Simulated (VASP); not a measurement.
Geometry relaxation of NaTaO₂ (part 5 of 5)

NaTaO₂ (P1, 8 atoms in the cell); Kohn-Sham DFT of a periodic cell, PBE, VASP PAW PBE potentials, recommended, no spin polarisation (VASP 6.6.1); cutoff 520 eV, 7×7×2 k-mesh, Gaussian smearing of 0.05 eV. The structure was built on a prototype by a generator; it need not be a known phase.

Geometry of the input (Å; fractional positions):
```
2.9472  -0.0178  -0.0026
-1.4891  2.6005  0.0123
-0.0107  0.0520  12.1851
Na 0.0391  0.9439  0.4996
Na 0.9922  0.0435  0.0064
Ta 0.0023  0.0404  0.2545
Ta 0.9278  0.9511  0.7621
O  0.3598  0.6895  0.3587
O  0.3517  0.6513  0.1370
O  0.6615  0.3221  0.6351
O  0.6177  0.3393  0.8617
```

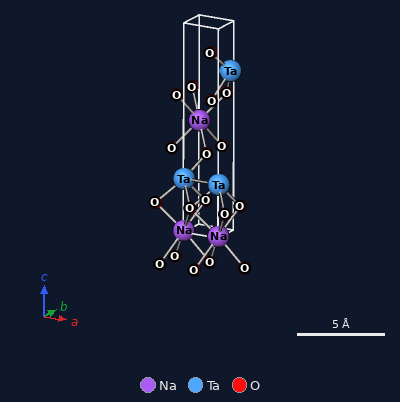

Figure 1. The starting structure (ball-and-stick view of the cell of the calculation, seen slightly off an axis; bonded neighbours outside the cell are drawn too).

### Key numbers

- outcome: converged
- space group (tolerance 0.01 Å): P1 (1)
- electrons treated: 60
- free energy: −63.3594 eV
- Fermi energy: 6.133 eV
- gap on the k-point mesh: 1.43 eV
- pressure: −0.04 GPa
- final volume: 91.00 Å³
- largest force (length of the vector) at the end: 0.027 eV/Å
- final cell: a = 2.952 Å, b = 2.951 Å, c = 12.059 Å, α = 89.92°, β = 90.02°, γ = 119.98°
- hardware: 2 threads of Intel Xeon (Sapphire Rapids), 176 GiB of memory available, shared host
- wall time: 15 min (CPU time 30 min)
- peak memory: 0.22 GiB

### Notes

Spin–orbit coupling is left out, which matters for Ta.

Refining the calculation:

The output of the VASP run above holds a warning:

```
You have a (more or less) 'small supercell' and for smaller cells
it is recommended to use the reciprocal-space projection scheme!
The real-space optimization is not efficient for small cells and it
is also less accurate ...
Therefore, set LREAL=.FALSE. in the INCAR file.
```

LREAL = Auto evaluates the projectors on a real-space grid. That approximation is meant to save time in large cells, and LREAL = .FALSE. avoids its error.

So the calculation was run again with this line in the INCAR, and nothing else changed:

```
LREAL = .FALSE.
```

The warning no longer appears.

|  | first run | second run |
| --- | --- | --- |
| energy per atom, σ → 0 (eV) | -7.9199 | -7.9198 |
| relaxed volume per atom (Å³) | 11.38 | 11.36 |
| relaxed length of the first cell vector (Å) | 2.952 | 2.952 |
| relaxed length of the second cell vector (Å) | 2.951 | 2.950 |
| relaxed length of the third cell vector (Å) | 12.059 | 12.048 |
| gap on the k mesh (eV) | 1.43 | 1.44 |

Here the values hardly move, which could only be known by checking.

Both runs used VASP 6.6.1, the later one in a build with local bug fixes. The second took 24 min on one core of an Intel Xeon Platinum 8375C, on a shared host.

Command line:

```sh
cat potpaw_PBE.64/Na_pv/POTCAR potpaw_PBE.64/Ta_pv/POTCAR potpaw_PBE.64/O/POTCAR > POTCAR
mpirun -np 2 vasp_std > vasp.out
```
